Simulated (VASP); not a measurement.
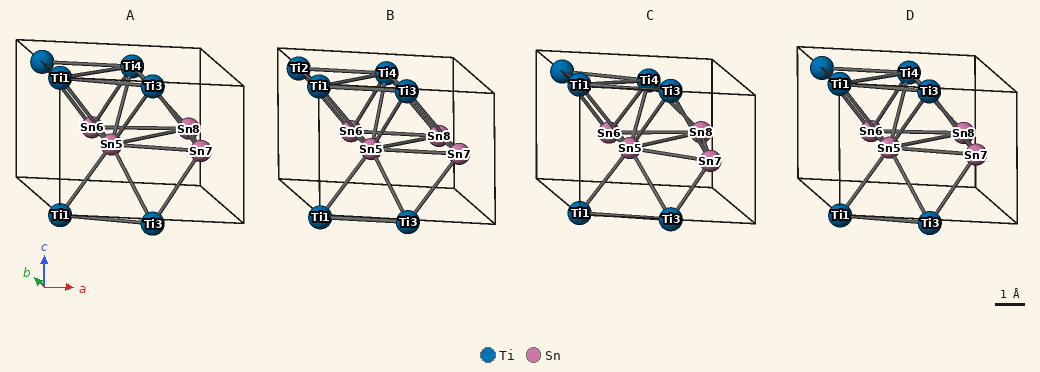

4 geometries from one relaxation of a crystal of TiSn (a generated structure, set up in P1), in shuffled order. The picture is a ball-and-stick view of the cell of the calculation, seen slightly off an axis.

The run lets cell and atoms move.

Level of theory: Kohn-Sham DFT of a periodic cell, PBE, VASP PAW PBE potentials, recommended in VASP 6.6.1. (plane-wave cutoff 520 eV; k-point mesh 4 × 4 × 5; occupations gaussian; smearing width 0.15 eV; no spin polarisation)

**Order the frames from highest to lowest energy.**

C, A, D, B. They are steps 0, 1, 3, 15, at +1.737 eV per cell of the calculation, +0.820 eV per cell of the calculation, +0.214 eV per cell of the calculation relative to the last. Sn7 moves most relative to the cell: 0.38 Å roughly along [2 1 2]. Largest moves by element: Sn 0.38 Å, Ti 0.20 Å. The volume changes by +3.8 %, with a 6.355 → 6.335 Å (−0.3 %), b 6.299 → 6.344 Å (+0.7 %), c 4.518 → 4.609 Å (+2.0 %), α 89.7° → 90.1°, β 89.4° → 90.0°, γ 121.3° → 120.0°. Among the contacts that change: Ti3–Sn7 2.438 → 2.946 Å, Ti4–Sn8 2.626 → 2.948 Å, Ti1–Ti2 2.866 → 3.180 Å, Sn6–Sn7 2.862 → 3.160 Å. The space group stays P1 (No. 1). Over 15 geometry steps the energy falls by 1.737 eV per cell of the calculation. The largest force component goes from 3.8 to 0.025 eV/Å. Pressure: 8.95 GPa at the start and 0.13 GPa at the end.

The PBE cell relaxation behind this (8 atoms in its input) took 51 min on 4 MPI ranks of Intel Xeon Platinum 8259CL (Skylake/Cascade Lake). Command: `mpirun -np 4 vasp_std > vasp.out`. The host was shared with other jobs, which can slow a run.

A second look at the settings:

The output of the VASP run above holds a warning:

```
You have a (more or less) 'small supercell' and for smaller cells
it is recommended to use the reciprocal-space projection scheme!
The real-space optimization is not efficient for small cells and it
is also less accurate ...
Therefore, set LREAL=.FALSE. in the INCAR file.
```

LREAL = Auto evaluates the projectors on a real-space grid. That approximation is meant to save time in large cells, and LREAL = .FALSE. avoids its error.

So the calculation was run again with this line in the INCAR, and nothing else changed:

```
LREAL = .FALSE.
```

The warning no longer appears.

|  | first run | second run |
| --- | --- | --- |
| relaxed length of the first cell vector (Å) | 6.335 | 6.338 |
| relaxed length of the second cell vector (Å) | 6.344 | 6.343 |
| relaxed length of the third cell vector (Å) | 4.609 | 4.612 |

Here the values hardly move, which could only be known by checking.

Both runs used VASP 6.6.1, the later one in a build with local bug fixes. The second took 112 min on one core of an Intel Xeon 6975P-C, on a shared host.
